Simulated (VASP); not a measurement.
## Geometry relaxation, with input and output: GeSi2 (part 1 of 3)

The run: geometry relaxation of GeSi2 (P6₃/mmc, 6 atoms in the cell). Method and program: Kohn-Sham DFT of a periodic cell, PBE, VASP PAW PBE potentials, recommended, no spin polarisation (VASP 6.6.1).

The structure was made by swapping elements on the sites of another compound; it need not be a known phase.

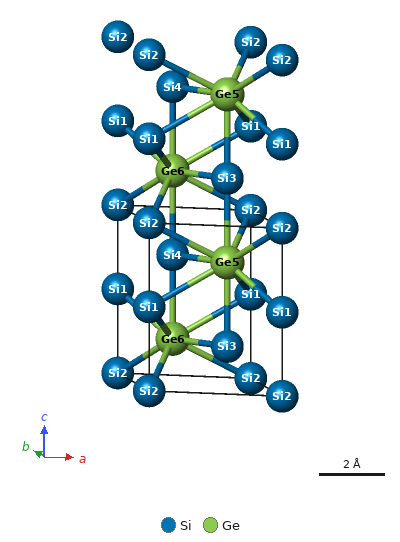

Figure 1. The starting structure (ball-and-stick view of the cell of the calculation, repeated 1 × 1 × 2, seen slightly off an axis; atoms are numbered from 1 in the order of the input). An atom can appear more than once, as a periodic image.

INCAR
```
SYSTEM = Si2Ge
  ALGO = Fast
  EDIFF = 1E-4
  EDIFFG = -0.08
  ENCUT = 520
  GGA = PE
  IBRION = 2
  ISIF = 3
  ISMEAR = 0
  LASPH = .TRUE.
  LCHARG = .FALSE.
  LREAL = .FALSE.
  LWAVE = .FALSE.
  NELM = 60
  NSW = 24
  PREC = Normal
  SIGMA = 0.15
```

KPOINTS
```
k-points
0
G
  5 5 3
  0 0 0
```

POSCAR
```
Si2Ge
1.0
    4.3234510100      0.0000000000      0.0000000000
   -2.1617255100      3.7442184100      0.0000000000
    0.0000000000      0.0000000000      5.2727236800
Si Ge
4 2
Direct
    0.0000000000      0.0000000000      0.5000000000
    0.0000000000      0.0000000000      0.0000000000
    0.6666666700      0.3333333300      0.2500000000
    0.3333333300      0.6666666700      0.7500000000
    0.6666666700      0.3333333300      0.7500000000
    0.3333333300      0.6666666700      0.2500000000
```

Run as:
```bash
cat potpaw_PBE.64/Si/POTCAR potpaw_PBE.64/Ge_d/POTCAR > POTCAR
mpirun -np 1 vasp_std > vasp.out
```

OSZICAR
```
N       E                     dE             d eps       ncg     rms          rms(c)
DAV:   1     0.324330680469E+03    0.32433E+03   -0.21276E+04   618   0.354E+03
DAV:   2     0.238915048402E+02   -0.30044E+03   -0.29247E+03   520   0.713E+02
DAV:   3    -0.244619142405E+02   -0.48353E+02   -0.46728E+02   618   0.170E+02
DAV:   4    -0.268379090715E+02   -0.23760E+01   -0.22005E+01   622   0.352E+01
DAV:   5    -0.269139042260E+02   -0.75995E-01   -0.73748E-01   676   0.614E+00    0.620E+00
RMM:   6    -0.268160581111E+02    0.97846E-01   -0.86726E-02   627   0.264E+00    0.354E+00
RMM:   7    -0.267674150290E+02    0.48643E-01   -0.90636E-02   592   0.196E+00    0.197E-01
RMM:   8    -0.267664440705E+02    0.97096E-03   -0.12841E-02   655   0.130E+00    0.143E-01
RMM:   9    -0.267666709639E+02   -0.22689E-03   -0.30039E-03   719   0.361E-01    0.960E-02
RMM:  10    -0.267667269239E+02   -0.55960E-04   -0.52725E-04   501   0.217E-01
   1 F= -.26766727E+02 E0= -.26749792E+02  d E =-.267667E+02
       N       E                     dE             d eps       ncg     rms          rms(c)
DAV:   1    -0.369173323634E+02   -0.10151E+02   -0.19468E+02   662   0.298E+02    0.176E+01
RMM:   2    -0.297120434505E+02    0.72053E+01   -0.10781E+01   644   0.386E+01    0.952E+00
RMM:   3    -0.274195414139E+02    0.22925E+01   -0.72597E+00   624   0.298E+01    0.169E+00
RMM:   4    -0.272615253882E+02    0.15802E+00   -0.81992E-01   649   0.100E+01    0.707E-01
RMM:   5    -0.272693543584E+02   -0.78290E-02   -0.19130E-01   688   0.339E+00    0.433E-01
RMM:   6    -0.272728637336E+02   -0.35094E-02   -0.33369E-02   676   0.130E+00    0.211E-01
RMM:   7    -0.272735344724E+02   -0.67074E-03   -0.77163E-03   660   0.672E-01    0.140E-01
RMM:   8    -0.272735895732E+02   -0.55101E-04   -0.13988E-03   525   0.281E-01    0.556E-02
RMM:   9    -0.272735975129E+02   -0.79397E-05   -0.35876E-04   392   0.135E-01
   2 F= -.27273598E+02 E0= -.27258168E+02  d E =-.506871E+00
       N       E                     dE             d eps       ncg     rms          rms(c)
DAV:   1    -0.278335469176E+02   -0.55996E+00   -0.78204E+00   602   0.429E+01    0.425E+00
RMM:   2    -0.274442229930E+02    0.38932E+00   -0.61310E-01   635   0.947E+00    0.219E+00
RMM:   3    -0.273222167740E+02    0.12201E+00   -0.24088E-01   617   0.520E+00    0.440E-01
RMM:   4    -0.273152297652E+02    0.69870E-02   -0.26540E-02   642   0.186E+00    0.248E-01
RMM:   5    -0.273154424664E+02   -0.21270E-03   -0.58261E-03   643   0.619E-01    0.930E-02
RMM:   6    -0.273155658637E+02   -0.12340E-03   -0.12150E-03   557   0.320E-01    0.184E-02
RMM:   7    -0.273155798986E+02   -0.14035E-04   -0.30123E-04   377   0.167E-01
   3 F= -.27315580E+02 E0= -.27300470E+02  d E =-.548853E+00
       N       E                     dE             d eps       ncg     rms          rms(c)
DAV:   1    -0.273192668950E+02   -0.37010E-02   -0.62063E-02   616   0.403E+00    0.369E-01
RMM:   2    -0.273162942432E+02    0.29727E-02   -0.43792E-03   634   0.797E-01    0.194E-01
RMM:   3    -0.273153309054E+02    0.96334E-03   -0.21212E-03   623   0.496E-01    0.350E-02
RMM:   4    -0.273152669100E+02    0.63995E-04   -0.20310E-04   367   0.178E-01
   4 F= -.27315267E+02 E0= -.27300153E+02  d E =-.548540E+00
       N       E                     dE             d eps       ncg     rms          rms(c)
DAV:   1    -0.273504210836E+02   -0.35090E-01   -0.59992E-01   626   0.827E+00    0.103E+00
RMM:   2    -0.273288764516E+02    0.21545E-01   -0.28154E-02   640   0.181E+00    0.589E-01
RMM:   3    -0.273195134429E+02    0.93630E-02   -0.17212E-02   641   0.123E+00    0.723E-02
RMM:   4    -0.273195414524E+02   -0.28010E-04   -0.28017E-03   634   0.511E-01    0.354E-02
RMM:   5    -0.273195992537E+02   -0.57801E-04   -0.62975E-04   437   0.176E-01
   5 F= -.27319599E+02 E0= -.27305336E+02  d E =-.433234E-02
       N       E                     dE             d eps       ncg     rms          rms(c)
DAV:   1    -0.273198809414E+02   -0.33949E-03   -0.71956E-03   600   0.871E-01    0.112E-01
RMM:   2    -0.273196369709E+02    0.24397E-03   -0.39879E-04   424   0.190E-01    0.644E-02
RMM:   3    -0.273195173395E+02    0.11963E-03   -0.22498E-04   371   0.130E-01    0.751E-03
RMM:   4    -0.273195095366E+02    0.78029E-05   -0.91973E-05   345   0.112E-01
   6 F= -.27319510E+02 E0= -.27305315E+02  d E =-.424263E-02
```

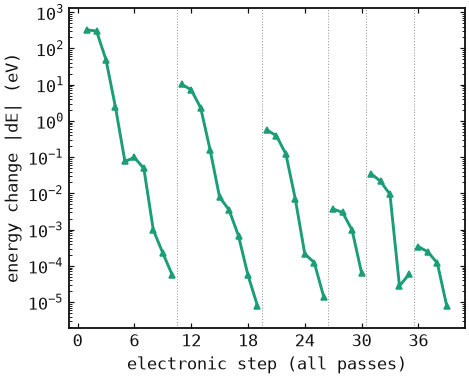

Figure 2. Convergence of the self-consistent field: energy change |dE| against the electronic step. Each stretch between dotted lines is the SCF of one geometry step of a relaxation. The 6 ionic steps take 4 to 10 electronic steps each.

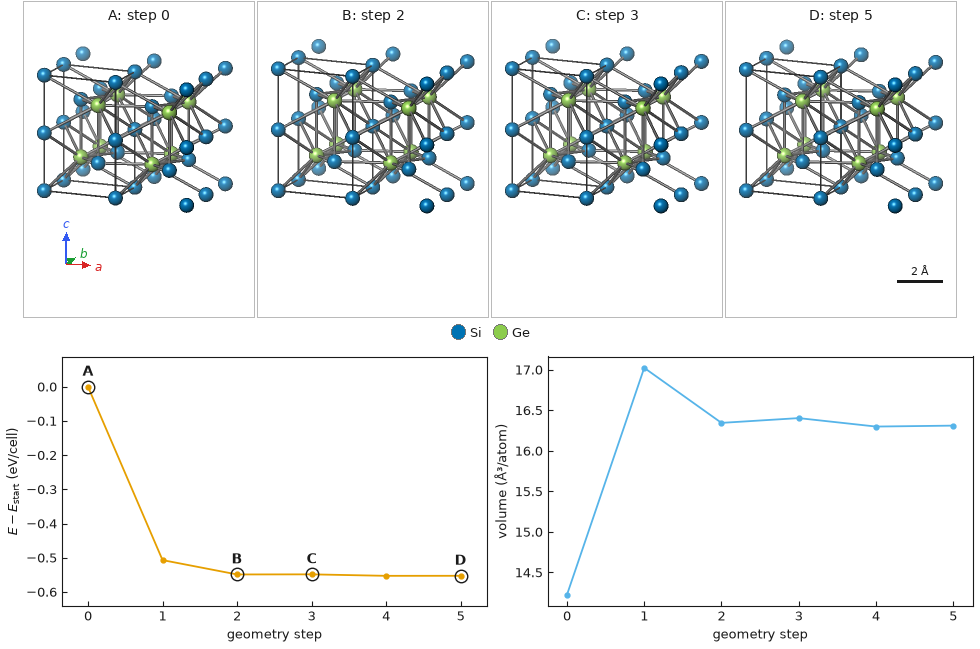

Figure 3. Frames of the relaxation (ball-and-stick view of the cell of the calculation, repeated 2 × 2 × 1, seen slightly off an axis) above the curves, on which the letters mark them (steps are counted from 0).

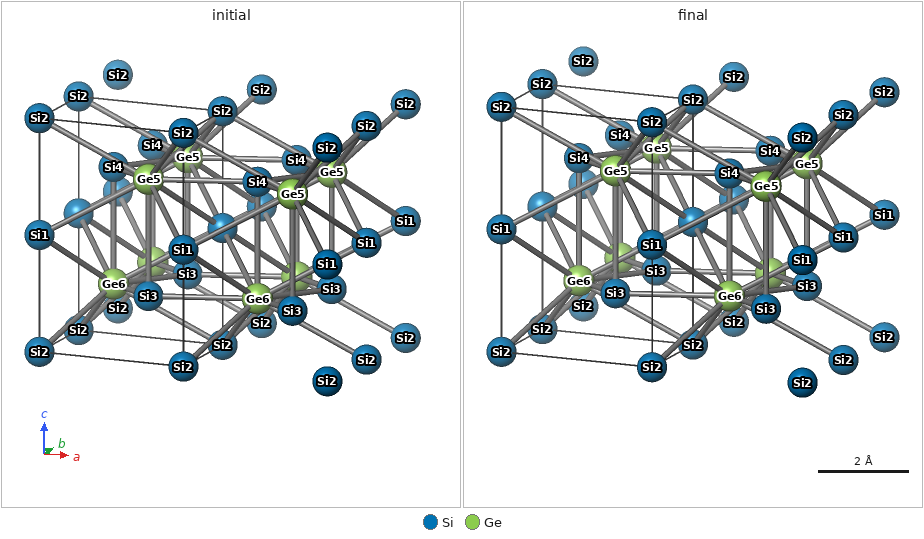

Figure 4. Before (left) and after (right) the relaxation, at one scale (ball-and-stick view of the cell of the calculation, repeated 2 × 2 × 1, seen slightly off an axis). The energy falls by 0.553 eV per cell of the calculation in 5 geometry steps. All forces vanish by symmetry, so only the cell relaxes. The atoms keep their places relative to the cell (all moves are under 0.005 Å). The drawn cell changes as follows: a = b 4.323 → 4.521 Å (+4.6 %), c 5.273 → 5.529 Å (+4.9 %); the volume changes by +14.7 %. Distances before and after: Si1–Ge5 2.823 → 2.954 Å, Si3–Ge5 2.636 → 2.765 Å, Si3–Ge6 2.496 → 2.610 Å. The space group stays P6_3/mmc (No. 194). (Atoms are counted from 1 in the order of the input.)

Parts of OUTCAR
```
SYSTEM = Si2Ge
   EDIFF = 1E-4
   EDIFFG = -0.08
   ENCUT = 520
   GGA = PE
   IBRION = 2
   ISIF = 3
   ISMEAR = 0
   LASPH = .TRUE.
   LREAL = .FALSE.
   NELM = 60
   NSW = 24
   PREC = Normal

 ion  position               nearest neighbor table
   1  0.000  0.000  0.500-   2 2.64   2 2.64   4 2.82   5 2.82   6 2.82   3 2.82   3 2.82   5 2.82
                             4 2.82   6 2.82   3 2.82   5 2.82   4 2.82   6 2.82
   2  0.000  0.000  0.000-   1 2.64   1 2.64   4 2.82   5 2.82   6 2.82   3 2.82   3 2.82   5 2.82
                             4 2.82   6 2.82   3 2.82   5 2.82   4 2.82   6 2.82
   3  0.667  0.333  0.250-   6 2.50   6 2.50   6 2.50   5 2.64   5 2.64   1 2.82   2 2.82   1 2.82
                             2 2.82   1 2.82   2 2.82
   4  0.333  0.667  0.750-   5 2.50   5 2.50   5 2.50   6 2.64   6 2.64   1 2.82   2 2.82   2 2.82
                             1 2.82   2 2.82   1 2.82
   5  0.667  0.333  0.750-   4 2.50   4 2.50   4 2.50   3 2.64   3 2.64   1 2.82   2 2.82   1 2.82
                             2 2.82   1 2.82   2 2.82
   6  0.333  0.667  0.250-   3 2.50   3 2.50   3 2.50   4 2.64   4 2.64   1 2.82   2 2.82   2 2.82
                             1 2.82   2 2.82   1 2.82

  LATTYP: Found a hexagonal cell.
 ALAT       =     4.3234510100
 C/A-ratio  =     1.2195636467

  Lattice vectors:

 A1 = (   4.3234510100,   0.0000000000,   0.0000000000)
 A2 = (  -2.1617255100,   3.7442184100,   0.0000000000)
 A3 = (   0.0000000000,   0.0000000000,   5.2727236800)

Analysis of symmetry for initial positions (statically):
=====================================================================
 Subroutine PRICEL returns:
 Original cell was already a primitive cell.

 Routine SETGRP: Setting up the symmetry group for a
 hexagonal supercell.

 Subroutine GETGRP returns: Found 24 space group operations
 (whereof 12 operations were pure point group operations)
 out of a pool of 24 trial point group operations.

The static configuration has the point symmetry D_3d.
 The point group associated with its full space group is D_6h.

Analysis of symmetry for dynamics (positions and initial velocities):
=====================================================================
 Subroutine PRICEL returns:
 Original cell was already a primitive cell.

 Routine SETGRP: Setting up the symmetry group for a
 hexagonal supercell.

 Subroutine GETGRP returns: Found 24 space group operations
 (whereof 12 operations were pure point group operations)
 out of a pool of 24 trial point group operations.

The dynamic configuration has the point symmetry D_3d.
 The point group associated with its full space group is D_6h.

 Subroutine INISYM returns: Found 24 space group operations
 (whereof 12 operations are pure point group operations),
 and found     1 'primitive' translations

----------------------------------------------------------------------------------------

                                     Primitive cell

  volume of cell :      85.3546

  direct lattice vectors                    reciprocal lattice vectors
     4.323451010  0.000000000  0.000000000     0.231296711  0.133539219  0.000000000
    -2.161725510  3.744218410  0.000000000     0.000000000  0.267078437  0.000000000
     0.000000000  0.000000000  5.272723680     0.000000000  0.000000000  0.189655302

  length of vectors
     4.323451010  4.323451015  5.272723680     0.267078437  0.267078437  0.189655302

  position of ions in fractional coordinates (direct lattice)
     0.000000000  0.000000000  0.500000000
     0.000000000  0.000000000  0.000000000
     0.666666670  0.333333330  0.250000000
     0.333333330  0.666666670  0.750000000
     0.666666670  0.333333330  0.750000000
     0.333333330  0.666666670  0.250000000

  ion indices of the primitive-cell ions
   primitive index   ion index
                 1           1
                 2           2
                 3           3
                 4           4
                 5           5
                 6           6

----------------------------------------------------------------------------------------

 KPOINTS: k-points

Automatic generation of k-mesh.
 Grid dimensions read from file:
 generate k-points for:    5    5    3

 Generating k-lattice:

  Cartesian coordinates                     Fractional coordinates (reciprocal lattice)
     0.046259342  0.026707844  0.000000000     0.200000000  0.000000000  0.000000000
     0.000000000  0.053415687  0.000000000     0.000000000  0.200000000  0.000000000
     0.000000000  0.000000000  0.063218434     0.000000000  0.000000000  0.333333333

  Length of vectors
     0.053415687  0.053415687  0.063218434

  Shift w.r.t. Gamma in fractional coordinates (k-lattice)
     0.000000000  0.000000000  0.000000000

 Subroutine IBZKPT returns following result:
 ===========================================

 Found     10 irreducible k-points:

 Following reciprocal coordinates:
            Coordinates               Weight
  0.000000  0.000000  0.000000      1.000000
  0.200000 -0.000000  0.000000      6.000000
  0.400000  0.000000  0.000000      6.000000
  0.200000  0.200000  0.000000      6.000000
  0.400000  0.200000  0.000000      6.000000
  0.000000  0.000000  0.333333      2.000000
  0.200000 -0.000000  0.333333     12.000000
  0.400000  0.000000  0.333333     12.000000
  0.200000  0.200000  0.333333     12.000000
  0.400000  0.200000  0.333333     12.000000
   k-points           NKPTS =     10   k-points in BZ     NKDIM =     10   number of bands    NBANDS=     26
   number of dos      NEDOS =    301   number of ions     NIONS =      6
   total plane-waves  NPLWV =  17280
   dimension x,y,z NGX =    24 NGY =   24 NGZ =   30
   dimension x,y,z NGXF=    48 NGYF=   48 NGZF=   60
   ions per type =               4   2
   NGX,Y,Z   is equivalent  to a cutoff of   9.23,  9.23,  9.46 a.u.
   NGXF,Y,Z  is equivalent  to a cutoff of  18.46, 18.46, 18.92 a.u.
 SYSTEM =  Si2Ge
   PREC   = normal    normal or accurate (medium, high low for compatibility)
   ISTART =      0    job   : 0-new  1-cont  2-samecut
   ICHARG =      2    charge: 1-file 2-atom 10-const
   ISPIN  =      1    spin polarized calculation?
   LNONCOLLINEAR =      F non collinear calculations
   LSORBIT =      F    spin-orbit coupling
   LASPH  =      T    aspherical Exc in radial PAW
   ENCUT  =  520.0 eV  38.22 Ry    6.18 a.u.   8.04  8.04  9.80*2*pi/ulx,y,z
   NELM   =     60;   NELMIN=  2; NELMDL= -5     # of ELM steps
   EDIFF  = 0.1E-03   stopping-criterion for ELM
   LREAL  =      F    real-space projection
   EDIFFG = -.8E-01   stopping-criterion for IOM
   NSW    =     24    number of steps for IOM
   IBRION =      2    ionic relax: 0-MD 1-quasi-New 2-CG
   NFREE  =      1    steps in history (QN), initial steepest desc. (CG)
   ISIF   =      3    stress and relaxation
   ISYM   =      2    0-nonsym 1-usesym 2-fastsym
   POTIM  = 0.5000    time-step for ionic-motion
   TEBEG  =    0.0;   TEEND  =   0.0 temperature during run
   PSTRESS=    0.0 pullay stress
   NELECT =      44.0000    total number of electrons
   NUPDOWN=      -1.0000    fix difference up-down
   EMIN   =  10.00;   EMAX   =-10.00  energy-range for DOS
   EFERMI =   0.00;   METHOD = LEGACY
   ISMEAR =     0;   SIGMA  =   0.15  broadening in eV -4-tet -1-fermi 0-gaus
   EFERMI_NEDOS =   21; number of points for ismear=-14 and -15
   IALGO  =     68    algorithm
   IMIX   =      4    mixing-type and parameters
     AMIX     =   0.40;   BMIX     =  1.00
     AMIX_MAG =   1.60;   BMIX_MAG =  1.00
  volume/ion in A,a.u.               =      14.23        96.00
  Fermi-wavevector in a.u.,A,eV,Ry     =   1.312654  2.480556 23.443649  1.723060
  Thomas-Fermi vector in A             =   2.443031
   LORBIT       =      0    0 simple, 1 ext, 2 COOP (PROOUT), +10 PAW based schemes
   GGA     = PE    functional components
   LHFCALC =     F    Hartree Fock is set to
```

(Continued in part 2 of 3.)

The PBE cell relaxation behind this (6 atoms in its input) needed 36 s of wall time on one MPI rank of Intel Xeon Platinum 8488C (Sapphire Rapids). The host was shared with other jobs.

Refining the calculation:

There is a warning in the output of the VASP run above:

```
Your highest band is occupied at some k-points! Unless you are
performing a calculation for an insulator or semiconductor, without
unoccupied bands, you have included TOO FEW BANDS!! Please increase
the parameter NBANDS in file INCAR to ensure that the highest band
is unoccupied at all k-points. It is always recommended to include
a few unoccupied bands to accelerate the convergence of
molecular-dynamics runs (even for insulators or semiconductors),
since the presence of unoccupied bands improves wavefunction
prediction and helps to suppress 'band-crossings'.
```

With 26 bands the highest one wasn't always empty. A run without an empty band can't tell whether further states should be occupied, and if they should, its results are off.

So the calculation was run again with this line in the INCAR, and nothing else changed:

```
NBANDS = 37
```

The warning no longer appears.

|  | first run | second run |
| --- | --- | --- |
| energy per atom, σ → 0 (eV) | -4.5509 | -4.5509 |
| relaxed length of the first cell vector (Å) | 4.521 | 4.523 |
| relaxed length of the third cell vector (Å) | 5.529 | 5.525 |

Here the values hardly move, which could only be known by checking. The table's cell vectors are those of the input file, which needn't be the axes named or drawn above.

Both runs used VASP 6.6.1, the later one in a build with local bug fixes. The second took 38 s on one core of an Intel Xeon 6975P-C, on a shared host.
